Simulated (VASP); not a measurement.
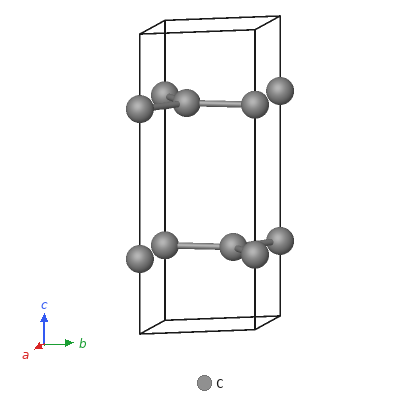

C, space group P6_3/mmc (No. 194), a = 2.439 Å, b = 2.439 Å, c = 6.081 Å, α = 90.00°, β = 90.00°, γ = 120.00°. Source: coordinates from a relaxation with VASP 6.6.1, VASP Kohn-Sham DFT of a periodic cell, LDA, VASP PAW LDA potentials, recommended. Forms under 0.4 % of the area are left out.

Estimate the growth shape by the BFDH rule (face distance proportional to 1/d, absences counted).

The forms computed, by share of the surface:

```tsv
form	faces	d (Å)	share of area (%)
{002}	2	3.040	35.8
{100}	6	2.112	32.2
{101}	12	1.995	32.0
```

Widths along a, b and c stand as 1.00 : 1.00 : 0.60.

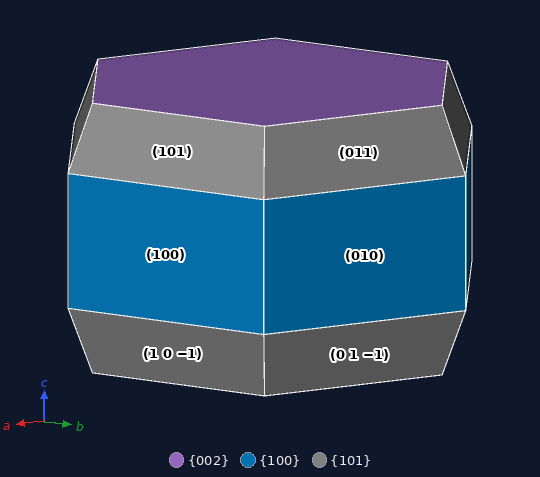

The computed shape, faces indexed. The rule is geometric and ignores bonding and growth conditions.

The LDA cell relaxation behind this (4 atoms in its input) needed 15 s of wall time on one MPI rank of Intel Xeon 6975P-C (Granite Rapids). Launch command: `mpirun -np 1 vasp_std > vasp.out`. The host was shared, so the time is rough.

A closer look at the VASP input:

There is a fault in the input of the VASP run above. ENCUT = 350 eV lies below the default cutoff (ENMAX) of the C potential. An incomplete basis shows most in the stress, where it acts as a false pressure (Pulay stress), and so also in a relaxed cell. The usual choice for stresses is about 1.3 times the largest ENMAX.

The run was repeated with this line in the INCAR, and nothing else changed:

```
ENCUT = 520
```

|  | first run | second run |
| --- | --- | --- |
| relaxed volume per atom (Å³) | 7.83 | 8.57 |
| relaxed length of the first cell vector (Å) | 2.439 | 2.448 |
| relaxed length of the third cell vector (Å) | 6.081 | 6.605 |

With the change the relaxed volume per atom grows by 0.74 Å³ (9.5 %). As far as this setting goes, the second run's values are the better ones. The other settings and the input cell are as before, and weren't tested.

Both runs used VASP 6.6.1, the later one in a build with local bug fixes that don't change this comparison. The second took 13 s on one core of an Intel Xeon 6975P-C, on a shared host.
